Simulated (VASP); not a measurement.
# Cs2AgBiBr6: what each functional gives, and what it costs, part 3 of 5

Aim: compute the gap of Cs2AgBiBr6 from the cheapest level upwards and hold each value against experiment. The start is a cell from a database of measured crystal structures.

VASP 6.6.1, plane waves and PAW; the level of theory is named at each step.

So far, least gap on mesh and path (eV): step 2 (bands, level LDA, k 2×2×2) 1.06; step 3 (bands, level PBEsol, k 2×2×2) 1.14; step 4 (bands, level PBE, k 2×2×2) 1.24.

## Step 5: Bands with r2SCAN, k 2×2×2

This step: r2SCAN; plane waves and PAW (Cs_sv, Ag, Bi_d, Br) (VASP 6.6.1).

r2SCAN adds the kinetic-energy density, costs more than a GGA and is run with LASPH.

INCAR reads:

```
SYSTEM = Cs2AgBiBr6
PREC = Accurate
ENCUT = 400
EDIFF = 1E-06
NELM = 100
ISMEAR = 0
SIGMA = 0.02
LREAL = .FALSE.
ALGO = Normal
METAGGA = R2SCAN
LASPH = .TRUE.
NBANDS = 67
LORBIT = 11
LWAVE = .FALSE.
LCHARG = .FALSE.
NCORE = 8
```

POSCAR reads:

```
Cs2AgBiBr6
1.0
    0.0000000000      5.6161000000      5.6161000000
    5.6161000000      0.0000000000      5.6161000000
    5.6161000000      5.6161000000      0.0000000000
Cs Ag Bi Br
2 1 1 6
Direct
    0.2500000000      0.2500000000      0.2500000000
    0.7500000000      0.7500000000      0.7500000000
    0.5000000000      0.5000000000      0.5000000000
    0.0000000000      0.0000000000      0.0000000000
    0.2505500000      0.7494500000      0.2505500000
    0.2505500000      0.7494500000      0.7494500000
    0.7494500000      0.2505500000      0.7494500000
    0.7494500000      0.2505500000      0.2505500000
    0.2505500000      0.2505500000      0.7494500000
    0.7494500000      0.7494500000      0.2505500000
```

KPOINTS reads:

```
Automatic mesh
0
Gamma
2 2 2
0 0 0
```

KPOINTS_OPT reads:

```
Line mode
12
Line-mode
Reciprocal
  0.00000000   0.00000000   0.00000000 GAMMA
  0.50000000   0.00000000   0.50000000 X

  0.50000000   0.00000000   0.50000000 X
  0.50000000   0.25000000   0.75000000 W

  0.50000000   0.25000000   0.75000000 W
  0.37500000   0.37500000   0.75000000 K

  0.37500000   0.37500000   0.75000000 K
  0.00000000   0.00000000   0.00000000 GAMMA

  0.00000000   0.00000000   0.00000000 GAMMA
  0.50000000   0.50000000   0.50000000 L

  0.50000000   0.50000000   0.50000000 L
  0.62500000   0.25000000   0.62500000 U

  0.62500000   0.25000000   0.62500000 U
  0.50000000   0.25000000   0.75000000 W

  0.50000000   0.25000000   0.75000000 W
  0.50000000   0.50000000   0.50000000 L

  0.50000000   0.50000000   0.50000000 L
  0.37500000   0.37500000   0.75000000 K

  0.62500000   0.25000000   0.62500000 U
  0.50000000   0.00000000   0.50000000 X
```

The projector-augmented-wave data sets are Cs_sv, Ag, Bi_d and Br (PBE family, release 64).

Command:

```
$ mpirun -np 8 vasp_std
```

The log of the run:

```text
[banner, memory and clock lines left out]
running    8 mpi-ranks, on    1 nodes
[...]
[... a notice as in an earlier step ...]

 [... a notice as in an earlier step ...]

 LDA part: xc-table for (None), standard interpolation
 POSCAR, INCAR and KPOINTS ok, starting setup
[...]
entering main loop
       N       E                     dE             d eps       ncg     rms          rms(c)
DAV:   1     0.417841907425E+03    0.41784E+03   -0.31812E+04   402   0.937E+02
DAV:   2    -0.172714027387E+03   -0.59056E+03   -0.56111E+03   483   0.239E+02
DAV:   3    -0.240684017847E+03   -0.67970E+02   -0.67302E+02   476   0.949E+01
DAV:   4    -0.242632757065E+03   -0.19487E+01   -0.19415E+01   492   0.191E+01
[...]
DAV:  12    -0.222301881996E+03   -0.85859E-04   -0.11893E-04   492   0.416E-02    0.153E-02
DAV:  13    -0.222301895776E+03   -0.13779E-04   -0.20933E-05   484   0.255E-02    0.705E-03
DAV:  14    -0.222301896340E+03   -0.56384E-06   -0.27578E-06   452   0.780E-03
   1 F= -.22230190E+03 E0= -.22230190E+03  d E =-.131899E-19
 Start KPOINTS_OPT (optional k-point list driver)
[... 4 lines left out ...]
DAV:   3    -0.189276648259E+04   -0.19741E+03      484
DAV:   4    -0.189794376346E+04   -0.51773E+01      444
DAV:   5    -0.189808813830E+04   -0.14437E+00      596
DAV:   6    -0.189809029106E+04   -0.21528E-02      468
DAV:   7    -0.189809043501E+04   -0.14395E-03      628
DAV:   8    -0.189809043566E+04   -0.64952E-06      388
[...]
k-point batch [118-120\120]
       N       E                     dE             ncg
DAV:   1     0.389308644824E+02   -0.41300E+04      418
DAV:   2    -0.171849137730E+04   -0.17574E+04      491
DAV:   3    -0.190292223802E+04   -0.18443E+03      492
DAV:   4    -0.190766211442E+04   -0.47399E+01      508
DAV:   5    -0.190779820939E+04   -0.13609E+00      588
DAV:   6    -0.190779964349E+04   -0.14341E-02      532
DAV:   7    -0.190779973408E+04   -0.90589E-04      596
DAV:   8    -0.190779973456E+04   -0.48285E-06      460
```

The job ended after 5.4 min (8 MPI ranks of Intel Xeon 6975P-C (Granite Rapids), shared host; peak memory 1.5 GiB).

OUTCAR, selected parts (step 5):

```text
  Total        2.5897445      2.5897445      2.5897445     -0.0000000      0.0000000     -0.0000000
  in kB       11.7120526     11.7120526     11.7120526     -0.0000000      0.0000000     -0.0000000
  external PRESSURE =      11.7120526 kB  Pullay stress =       0.0000000 kB

 POSITION                                       TOTAL-FORCE (eV/Angst)
 -----------------------------------------------------------------------------------
      2.80805      2.80805      2.80805         0.000000     -0.000000      0.000000
      8.42415      8.42415      8.42415        -0.000000      0.000000     -0.000000
      5.61610      5.61610      5.61610        -0.000000     -0.000000     -0.000000
      0.00000      0.00000      0.00000        -0.000000     -0.000000      0.000000
      5.61610      2.81423      5.61610        -0.000000      0.192940      0.000000
      8.41797      5.61610      5.61610        -0.192940     -0.000000      0.000000
      5.61610      8.41797      5.61610        -0.000000     -0.192940      0.000000
      2.81423      5.61610      5.61610         0.192940     -0.000000      0.000000
      5.61610      5.61610      2.81423        -0.000000     -0.000000      0.192940
      5.61610      5.61610      8.41797        -0.000000     -0.000000     -0.192940
 -----------------------------------------------------------------------------------
    total drift:                                0.000000      0.000000      0.000000

  FREE ENERGIE OF THE ION-ELECTRON SYSTEM (eV)
  ---------------------------------------------------
  free  energy   TOTEN  =      -222.3018963398 eV

  energy  without entropy=     -222.3018963398  energy(sigma->0) =     -222.30189634

[... 2 parts as in an earlier step ...]

[... 1 further part left out ...]
[key lines of the parts left out:]
E-fermi :   1.3287
```

Electronic bands along the path, in eV, zero at the valence-band top; v1 is the highest filled band, c1 the lowest empty one:

| point | v4 | v3 | v2 | v1 | c1 | c2 | c3 | c4 |
| --- | --- | --- | --- | --- | --- | --- | --- | --- |
| Γ | -1.38 | -1.38 | -0.73 | -0.73 | 2.65 | 2.65 | 2.65 | 4.14 |
| X | -1.67 | -1.39 | -0.74 | 0.00 | 3.14 | 3.14 | 3.50 | 4.89 |
| W | -1.62 | -1.62 | -1.33 | -0.11 | 2.97 | 3.34 | 3.34 | 5.79 |
| K | -1.67 | -1.55 | -1.08 | -0.21 | 2.67 | 3.41 | 3.63 | 5.61 |
| Γ | -1.38 | -1.38 | -0.73 | -0.73 | 2.65 | 2.65 | 2.65 | 4.14 |
| L | -1.68 | -1.43 | -1.36 | -1.36 | 1.63 | 4.01 | 4.01 | 5.46 |
| U | -1.67 | -1.55 | -1.08 | -0.21 | 2.67 | 3.41 | 3.63 | 5.61 |
| W | -1.62 | -1.62 | -1.33 | -0.11 | 2.97 | 3.34 | 3.34 | 5.79 |
| L | -1.68 | -1.43 | -1.36 | -1.36 | 1.63 | 4.01 | 4.01 | 5.46 |
| K | -1.67 | -1.55 | -1.08 | -0.21 | 2.67 | 3.41 | 3.63 | 5.61 |
| jump to U | -1.67 | -1.55 | -1.08 | -0.21 | 2.67 | 3.41 | 3.63 | 5.61 |
| X | -1.67 | -1.39 | -0.74 | 0.00 | 3.14 | 3.14 | 3.50 | 4.89 |

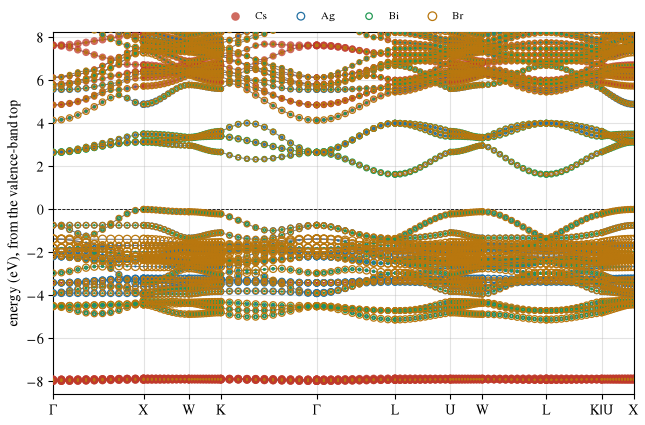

Electronic bands along the path; dots are coloured as in the legend, and their area grows with the weight.

The gap is 1.63 eV, indirect, from X to L. Against LDA that is +0.57 eV; this run took 2.1 times the core time.

## Step 6: Bands with TB-mBJ, k 2×2×2

This step: TB-mBJ; plane waves and PAW (Cs_sv, Ag, Bi_d, Br) (VASP 6.6.1).

TB-mBJ is a local potential fitted to gaps: it costs far less than a hybrid but gives no energy.

Changes to INCAR since step 5:

```diff
@@ -4,3 +4,3 @@
 EDIFF = 1E-06
-NELM = 100
+NELM = 150
 ISMEAR = 0
@@ -9,3 +9,3 @@
 ALGO = Normal
-METAGGA = R2SCAN
+METAGGA = MBJ
 LASPH = .TRUE.
```

POSCAR is that of step 5.

KPOINTS is that of step 5.

KPOINTS_OPT is that of step 5.

Command:

```
$ mpirun -np 8 vasp_std
```

The log of the run:

```text
[... set-up lines as in an earlier step ...]
 entering main loop
       N       E                     dE             d eps       ncg     rms          rms(c)
DAV:   1     0.363775539834E+04    0.36378E+04   -0.31238E+04   402   0.919E+02
DAV:   2     0.305817668844E+04   -0.57958E+03   -0.55129E+03   483   0.234E+02
DAV:   3     0.299200744404E+04   -0.66169E+02   -0.65490E+02   476   0.923E+01
DAV:   4     0.299015826911E+04   -0.18492E+01   -0.18424E+01   481   0.185E+01
[...]
DAV:   8     0.298872796149E+04    0.65713E+00   -0.10061E+00   444   0.455E+00    0.231E+01
DAV:   9     0.299260841365E+04    0.38805E+01   -0.60679E+00   452   0.145E+01    0.181E+01
DAV:  10     0.299236160834E+04   -0.24681E+00   -0.10014E+00   484   0.328E+00    0.186E+01
[... 130 further cycles ...]
DAV: 141     0.280241724273E+04   -0.18049E+04   -0.80626E+03   804   0.437E+02    0.239E+03
DAV: 142    -0.102658848847E+05   -0.13068E+05   -0.80754E+04   724   0.188E+03    0.454E+03
DAV: 143     0.351064195889E+04    0.13777E+05   -0.13982E+04   595   0.183E+03    0.239E+03
DAV: 144    -0.143183661700E+04   -0.49425E+04   -0.64676E+04   753   0.147E+03    0.191E+03
[...]
DAV: 148     0.423288764703E+04    0.17569E+05   -0.15708E+05   532   0.264E+03    0.441E+02
DAV: 149     0.504322985699E+03   -0.37286E+04   -0.19437E+04   804   0.695E+02    0.129E+03
DAV: 150    -0.463400308474E+04   -0.51383E+04   -0.82609E+04   718   0.166E+03
 -----------------------------------------------------------------------------
|                                                                             |
|           W    W    AA    RRRRR   N    N  II  N    N   GGGG   !!!           |
|           W    W   A  A   R    R  NN   N  II  NN   N  G    G  !!!           |
|           W    W  A    A  R    R  N N  N  II  N N  N  G       !!!           |
|           W WW W  AAAAAA  RRRRR   N  N N  II  N  N N  G  GGG   !            |
|           WW  WW  A    A  R   R   N   NN  II  N   NN  G    G                |
|           W    W  A    A  R    R  N    N  II  N    N   GGGG   !!!           |
|                                                                             |
|     The electronic self-consistency was not achieved in the given           |
|     number of steps (NELM). The forces and other quantities evaluated       |
|     might not be reliable so examine the results carefully. If you find     |
|     spurious results, we suggest increasing NELM, if you were close to      |
|     convergence or switching to a different ALGO or adjusting the           |
|     density mixing parameters otherwise.                                    |
|                                                                             |
 -----------------------------------------------------------------------------

   1 F= -.46340031E+04 E0= -.46340008E+04  d E =-.449442E-02
 Start KPOINTS_OPT (optional k-point list driver)
k-point batch [1-3\120]
       N       E                     dE             ncg
DAV:   1     0.100986937727E+05    0.92659E+04      707
DAV:   2     0.549633680076E+04   -0.46024E+04      804
DAV:   3     0.388187120960E+04   -0.16145E+04      804
DAV:   4     0.319342108792E+04   -0.68845E+03      804
[...]
DAV:  49     0.272325375003E+04   -0.14423E-05      540
DAV:  50     0.272325374891E+04   -0.11174E-05      540
DAV:  51     0.272325374818E+04   -0.73128E-06      492
[...]
k-point batch [118-120\120]
       N       E                     dE             ncg
DAV:   1     0.103497227543E+05    0.61807E+04      683
DAV:   2     0.555865497319E+04   -0.47911E+04      804
DAV:   3     0.389881088826E+04   -0.16598E+04      804
DAV:   4     0.321574239539E+04   -0.68307E+03      804
[...]
DAV:  51     0.272354276616E+04   -0.14082E-05      468
DAV:  52     0.272354276506E+04   -0.11044E-05      468
DAV:  53     0.272354276418E+04   -0.87958E-06      468
```

Wall time 16 min (8 MPI ranks); peak memory 1.6 GiB.

OUTCAR, selected parts (step 6):

```text
 k-point     1 :       0.0000    0.0000    0.0000
  band No.  band energies     occupation
    ...
     40      21.7320      2.00000
     41      22.4131      2.00000
[... 10 lines left out ...]
  Total     5282.6893113   5282.6893113   5282.6893113     -0.0000000      0.0000000      0.0000000
  in kB    23890.8256835  23890.8256835  23890.8256835     -0.0000000      0.0000000      0.0000000
  external PRESSURE =   23890.8256835 kB  Pullay stress =       0.0000000 kB

 POSITION                                       TOTAL-FORCE (eV/Angst)
 -----------------------------------------------------------------------------------
      2.80805      2.80805      2.80805         0.000000      0.000000      0.000000
      8.42415      8.42415      8.42415        -0.000000     -0.000000      0.000000
      5.61610      5.61610      5.61610        -0.000000      0.000000      0.000000
      0.00000      0.00000      0.00000        -0.000000      0.000000      0.000000
      5.61610      2.81423      5.61610        -0.000000     -6.616587      0.000000
      8.41797      5.61610      5.61610         6.616587      0.000000      0.000000
      5.61610      8.41797      5.61610        -0.000000      6.616587      0.000000
      2.81423      5.61610      5.61610        -6.616587      0.000000      0.000000
      5.61610      5.61610      2.81423        -0.000000      0.000000     -6.616587
      5.61610      5.61610      8.41797        -0.000000      0.000000      6.616587
 -----------------------------------------------------------------------------------
    total drift:                               -0.000000      0.000000      0.000000

  FREE ENERGIE OF THE ION-ELECTRON SYSTEM (eV)
  ---------------------------------------------------
  free  energy   TOTEN  =     -4634.0030847428 eV

  energy  without entropy=    -4633.9985903208  energy(sigma->0) =    -4634.00083753

[... 8 parts as in an earlier step ...]

[... 8 further parts left out ...]
[key lines of the parts left out:]
E-fermi :  24.6138
```

The electronic loop ended without reaching EDIFF, so its numbers are not used.

## Step 7: Bands with BLYP, k 2×2×2

This step: BLYP; plane waves and PAW (Cs_sv, Ag, Bi_d, Br) (VASP 6.6.1).

BLYP comes from molecular chemistry and underbinds dense solids.

INCAR reads:

```
SYSTEM = Cs2AgBiBr6
PREC = Accurate
ENCUT = 400
EDIFF = 1E-06
NELM = 100
ISMEAR = 0
SIGMA = 0.02
LREAL = .FALSE.
ALGO = Normal
GGA = B5
ALDAX = 1
AGGAX = 1
AGGAC = 1
ALDAC = 0
NBANDS = 67
LASPH = .TRUE.
LORBIT = 11
LWAVE = .FALSE.
LCHARG = .FALSE.
NCORE = 8
```

POSCAR is that of step 6.

KPOINTS is that of step 6.

KPOINTS_OPT is that of step 6.

Command:

```
$ mpirun -np 8 vasp_std
```

The log of the run:

```text
[banner, memory and clock lines left out]
running    8 mpi-ranks, on    1 nodes
[...]
[... a notice as in an earlier step ...]

 [... a notice as in an earlier step ...]

 LDA part: xc-table for (Slater(with rela. corr.)+VWN5), standard interpolation
 POSCAR, INCAR and KPOINTS ok, starting setup
[...]
entering main loop
       N       E                     dE             d eps       ncg     rms          rms(c)
DAV:   1     0.625958648597E+03    0.62596E+03   -0.31301E+04   402   0.918E+02
DAV:   2     0.415982384259E+02   -0.58436E+03   -0.55650E+03   483   0.235E+02
DAV:   3    -0.255114050248E+02   -0.67110E+02   -0.66485E+02   476   0.935E+01
DAV:   4    -0.274620585591E+02   -0.19507E+01   -0.19439E+01   500   0.190E+01
[...]
DAV:  12    -0.258211690609E+02    0.22710E-06   -0.35167E-05   486   0.286E-02    0.891E-03
DAV:  13    -0.258211705376E+02   -0.14768E-05   -0.10402E-05   468   0.111E-02    0.386E-03
DAV:  14    -0.258211706389E+02   -0.10125E-06   -0.10113E-06   332   0.346E-03
   1 F= -.25821171E+02 E0= -.25821171E+02  d E =-.551380E-36
 Start KPOINTS_OPT (optional k-point list driver)
k-point batch [1-3\120]
       N       E                     dE             ncg
DAV:   1     0.221265706192E+03   -0.61150E+03      426
DAV:   2    -0.146497091488E+04   -0.16862E+04      466
DAV:   3    -0.166002003152E+04   -0.19505E+03      484
[... 3 lines left out ...]
DAV:   7    -0.166558560555E+04   -0.21796E-03      628
DAV:   8    -0.166558560823E+04   -0.26762E-05      420
DAV:   9    -0.166558560826E+04   -0.28724E-07      316
[...]
k-point batch [118-120\120]
       N       E                     dE             ncg
DAV:   1     0.202071812557E+03   -0.39669E+04      418
DAV:   2    -0.148888063635E+04   -0.16910E+04      480
DAV:   3    -0.167101666313E+04   -0.18214E+03      516
[... 3 lines left out ...]
DAV:   7    -0.167573306379E+04   -0.99846E-04      636
DAV:   8    -0.167573306570E+04   -0.19063E-05      452
DAV:   9    -0.167573306582E+04   -0.12918E-06      388
```

Elapsed: 1.8 min, on 8 MPI ranks; peak memory 1.3 GiB; 15 min of CPU time.

OUTCAR, selected parts (step 7):

```text
  Total        8.7281001      8.7281001      8.7281001     -0.0000000      0.0000000      0.0000000
  in kB       39.4726066     39.4726066     39.4726066     -0.0000000      0.0000000      0.0000000
  external PRESSURE =      39.4726066 kB  Pullay stress =       0.0000000 kB

 POSITION                                       TOTAL-FORCE (eV/Angst)
 -----------------------------------------------------------------------------------
      2.80805      2.80805      2.80805         0.000000      0.000000      0.000000
      8.42415      8.42415      8.42415        -0.000000     -0.000000     -0.000000
      5.61610      5.61610      5.61610        -0.000000      0.000000     -0.000000
      0.00000      0.00000      0.00000        -0.000000      0.000000     -0.000000
      5.61610      2.81423      5.61610        -0.000000      0.297291      0.000000
      8.41797      5.61610      5.61610        -0.297291      0.000000      0.000000
      5.61610      8.41797      5.61610        -0.000000     -0.297291      0.000000
      2.81423      5.61610      5.61610         0.297291      0.000000      0.000000
      5.61610      5.61610      2.81423        -0.000000      0.000000      0.297291
      5.61610      5.61610      8.41797        -0.000000      0.000000     -0.297291
 -----------------------------------------------------------------------------------
    total drift:                               -0.000000     -0.000000     -0.000000

  FREE ENERGIE OF THE ION-ELECTRON SYSTEM (eV)
  ---------------------------------------------------
  free  energy   TOTEN  =       -25.8211706389 eV

  energy  without entropy=      -25.8211706389  energy(sigma->0) =      -25.82117064

[... 2 parts as in an earlier step ...]

[... 1 further part left out ...]
[key lines of the parts left out:]
E-fermi :   1.9704
```

At this level the cell is under a pressure of 3.9 GPa, so at these settings it is away from equilibrium.

Electronic bands along the path, in eV, zero at the valence-band top; v1 is the highest filled band, c1 the lowest empty one:

| point | v4 | v3 | v2 | v1 | c1 | c2 | c3 | c4 |
| --- | --- | --- | --- | --- | --- | --- | --- | --- |
| Γ | -1.23 | -1.23 | -0.68 | -0.68 | 2.33 | 2.33 | 2.33 | 3.65 |
| X | -1.57 | -1.25 | -0.68 | 0.00 | 2.82 | 2.82 | 3.17 | 4.34 |
| W | -1.48 | -1.48 | -1.28 | -0.10 | 2.62 | 3.01 | 3.01 | 5.26 |
| K | -1.55 | -1.40 | -1.02 | -0.21 | 2.32 | 3.08 | 3.30 | 5.07 |
| Γ | -1.23 | -1.23 | -0.68 | -0.68 | 2.33 | 2.33 | 2.33 | 3.65 |
| L | -1.52 | -1.38 | -1.27 | -1.27 | 1.26 | 3.69 | 3.69 | 4.95 |
| U | -1.55 | -1.40 | -1.02 | -0.21 | 2.32 | 3.08 | 3.30 | 5.07 |
| W | -1.48 | -1.48 | -1.28 | -0.10 | 2.62 | 3.01 | 3.01 | 5.26 |
| L | -1.52 | -1.38 | -1.27 | -1.27 | 1.26 | 3.69 | 3.69 | 4.95 |
| K | -1.55 | -1.40 | -1.02 | -0.21 | 2.32 | 3.08 | 3.30 | 5.07 |
| jump to U | -1.55 | -1.40 | -1.02 | -0.21 | 2.32 | 3.08 | 3.30 | 5.07 |
| X | -1.57 | -1.25 | -0.68 | 0.00 | 2.82 | 2.82 | 3.17 | 4.34 |

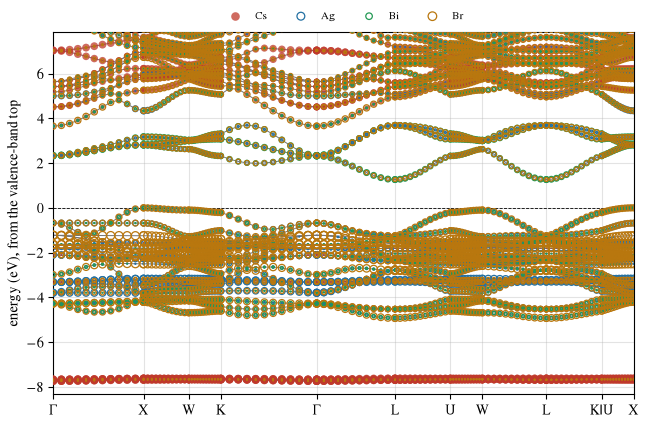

Electronic bands along the path; dots are coloured as in the legend, and their area grows with the weight.

The gap is 1.26 eV, indirect, from X to L. Against LDA that is +0.20 eV; this run took 0.72 times the core time.

## Mending the failed run

The band run in step 6 didn't reach self-consistency in the 150 steps that NELM allowed. Late in its longest cycle it stood at:

```text
DAV: 148     0.423288764703E+04    0.17569E+05   -0.15708E+05   532   0.264E+03    0.441E+02
DAV: 149     0.504322985699E+03   -0.37286E+04   -0.19437E+04   804   0.695E+02    0.129E+03
DAV: 150    -0.463400308474E+04   -0.51383E+04   -0.82609E+04   718   0.166E+03
```

VASP says so:

```text
|     The electronic self-consistency was not achieved in the given           |
|     number of steps (NELM). The forces and other quantities evaluated       |
|     might not be reliable so examine the results carefully. If you find     |
|     spurious results, we suggest increasing NELM, if you were close to      |
|     convergence or switching to a different ALGO or adjusting the           |
|     density mixing parameters otherwise.                                    |
```

The first run and the new tries:

| run | outcome | wall time |
| --- | --- | --- |
| first run | not converged after 150 cycles | 16 min |
| the same settings | not converged after 150 cycles | 14 min |
| gentler mixing of the density and more electronic steps | not converged after 500 cycles | 15 min |
| the data sets Cs_sv_GW + Ag_sv_GW + Bi_d_GW + Br_GW at 520 eV and more electronic steps | not converged after 300 cycles | 14 min |
| the data sets Cs_sv_GW + Ag_sv_GW + Bi_sv_GW + Br_sv_GW at 520 eV and more electronic steps | converged after 126 cycles | 32 min |

The first run was on 8 MPI ranks of Intel Xeon 6975P-C (Granite Rapids), shared host. The new runs used another build of VASP 6.6.1, on 16 MPI ranks of AMD EPYC (Zen 4) in a virtual machine, shared host. The input that converged differs from the first in these lines:

```diff
-ENCUT = 400
+ENCUT = 520
-NELM = 150
+NELM = 300
-NBANDS = 67
```

Started by `mpirun -np 16 vasp_std`, its self-consistent cycle, ahead of the band path, ends with:

```text
DAV: 124     0.299999750757E+04   -0.94276E-05   -0.14873E-07   456   0.255E-02    0.861E-03
DAV: 125     0.299999750178E+04   -0.57892E-05   -0.15124E-07   456   0.271E-02    0.948E-03
DAV: 126     0.299999750151E+04   -0.26978E-06   -0.14655E-07   456   0.252E-02
   1 F= 0.29999975E+04 E0= 0.29999975E+04  d E =0.000000E+00
```

Among its results: gap 2.239 eV. The run that converged has the data sets Cs_sv_GW, Ag_sv_GW, Bi_sv_GW and Br_sv_GW in place of Cs_sv, Ag, Bi_d and Br. Gentler mixing on the first data sets didn't help. The new run's energies have another zero than those of runs on the first data sets.

(Continued in part 4 of 5.)

[Lines on the potential files, build, host, timing and source positions are cut from VASP's logs without a mark.]

[Logs are printed without paths, hosts, clocks, repeated set-up lines and the standing remarks that a program may print on its own settings, such as how far it seeks lower states.]

[Hosts, paths, dates, database ids (printed as entryN), source tags and the programs' standing remarks are cut or masked in the printed files.]
